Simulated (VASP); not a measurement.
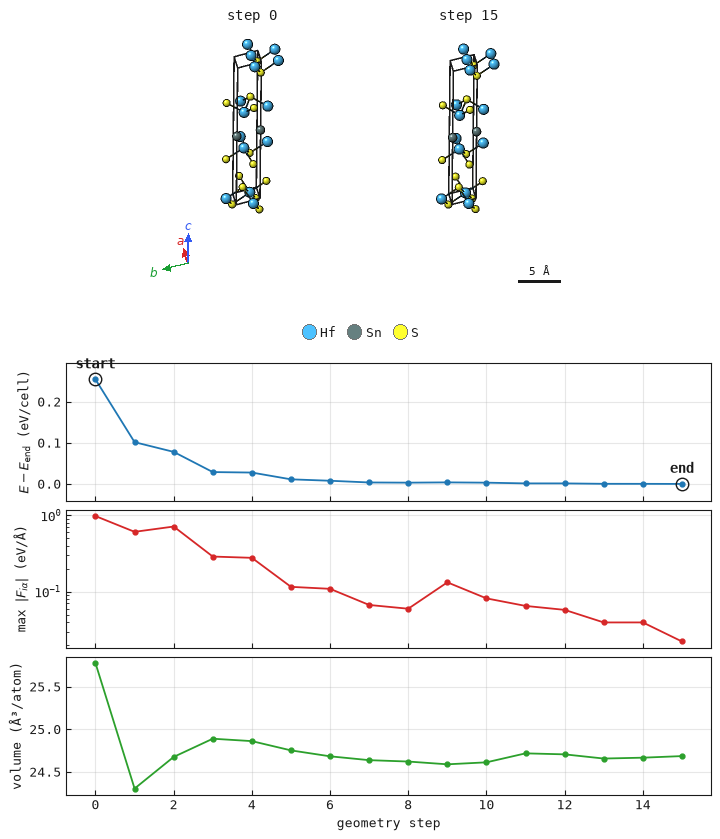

First and last geometry of a relaxation of a crystal of Hf3SnS4 (a generated structure, set up in P1), with the history of the run. The picture is a ball-and-stick view of the cell of the calculation, seen from a free direction.

The run lets cell and atoms move.

Theory: Kohn-Sham DFT of a periodic cell, PBE, VASP PAW PBE potentials, recommended (VASP 6.6.1).

Input
```
SYSTEM = Hf3SnS4
PREC = Normal
ENCUT = 520
EDIFF = 1E-5
ISMEAR = 0
SIGMA = 0.15
LREAL = Auto
LASPH = .TRUE.
NELM = 80
ALGO = Fast
ISIF = 3
LWAVE = .FALSE.
LCHARG = .FALSE.
GGA = PE
IBRION = 2
NSW = 110
EDIFFG = -0.03
ISYM = 0
KPAR = 4
```

Command:
```bash
cat potpaw_PBE.64/Hf_pv/POTCAR potpaw_PBE.64/Sn_d/POTCAR potpaw_PBE.64/S/POTCAR > POTCAR
mpirun -np 4 vasp_std > vasp.out
```

> What do the curves and the structures tell?

It converged. A Hf atom moves most relative to the cell: 0.096 Å along [1 3 −1]. By element the largest moves are Hf 0.096 Å, S 0.057 Å, Sn 0.043 Å. The drawn cell changes as follows: a 3.722 → 3.616 Å (−2.9 %), b 3.602 → 3.619 Å (+0.5 %), c 17.781 → 17.421 Å (−2.0 %), α 90.7° → 89.7°, β 88.7° → 90.3°, γ 120.1° → 120.0°; the volume changes by −4.2 %. Near-neighbour distances that change, for instance: Hf–Sn 3.202 → 3.027 Å, Hf–Sn 3.180 → 3.031 Å, Hf–S 2.661 → 2.547 Å, Hf–S 2.595 → 2.497 Å. Bond angles that change, for instance: Hf–S–Hf 98.1° → 92.5°, S–Hf–S 98.1° → 92.5°, S–Hf–S 88.9° → 92.8°. The space group stays P1 (No. 1). Over 15 geometry steps the energy falls by 0.254 eV per cell of the calculation. The largest force component goes from 0.98 to 0.022 eV/Å. The pressure goes from −2.49 to 0.03 GPa.

```csv
step,"E − E(0), meV/atom","largest force component, eV/Å","pressure, GPa","volume, Å³/atom"
0,0.00,0.9803,-2.49,25.776
1,-19.09,0.6090,2.59,24.304
2,-22.05,0.7146,1.07,24.676
3,-28.19,0.2886,-0.46,24.890
4,-28.34,0.2778,-0.29,24.861
5,-30.40,0.1156,-0.14,24.753
6,-30.83,0.1089,-0.04,24.683
7,-31.36,0.0669,0.13,24.638
8,-31.41,0.0597,0.16,24.622
9,-31.33,0.1325,0.31,24.589
10,-31.42,0.0816,0.23,24.612
11,-31.64,0.0650,-0.23,24.718
12,-31.64,0.0577,-0.17,24.706
13,-31.77,0.0395,0.07,24.657
14,-31.77,0.0395,0.05,24.667
15,-31.80,0.0222,0.03,24.686
```

Limits of the set-up: layers or molecules are held without a dispersion correction, so any spacing between them is unreliable.

The PBE cell relaxation behind this (8 atoms in its input) needed 11 min of wall time on 4 MPI ranks of Intel Xeon Platinum 8488C (Sapphire Rapids). The host was shared with other jobs, which can slow a run.

Refining the calculation:

There is a warning in the output of the VASP run above:

```
You have a (more or less) 'small supercell' and for smaller cells
it is recommended to use the reciprocal-space projection scheme!
The real-space optimization is not efficient for small cells and it
is also less accurate ...
Therefore, set LREAL=.FALSE. in the INCAR file.
```

LREAL = Auto evaluates the projectors on a real-space grid. That approximation is meant to save time in large cells, and LREAL = .FALSE. avoids its error.

The run was repeated with this line in the INCAR, all else as before:

```
LREAL = .FALSE.
```

The warning no longer appears.

|  | first run | second run |
| --- | --- | --- |
| relaxed volume per atom (Å³) | 24.69 | 24.69 |
| relaxed length of the first cell vector (Å) | 3.616 | 3.619 |
| relaxed length of the second cell vector (Å) | 3.619 | 3.619 |
| relaxed length of the third cell vector (Å) | 17.421 | 17.419 |

Here the values hardly move, which could only be known by checking. The table's cell vectors are those of the input file, which needn't be the axes named or drawn above.

Both runs used VASP 6.6.1, the later one in a build with local bug fixes. The second took 21 min on one core of an Intel Xeon 6975P-C, on a shared host.
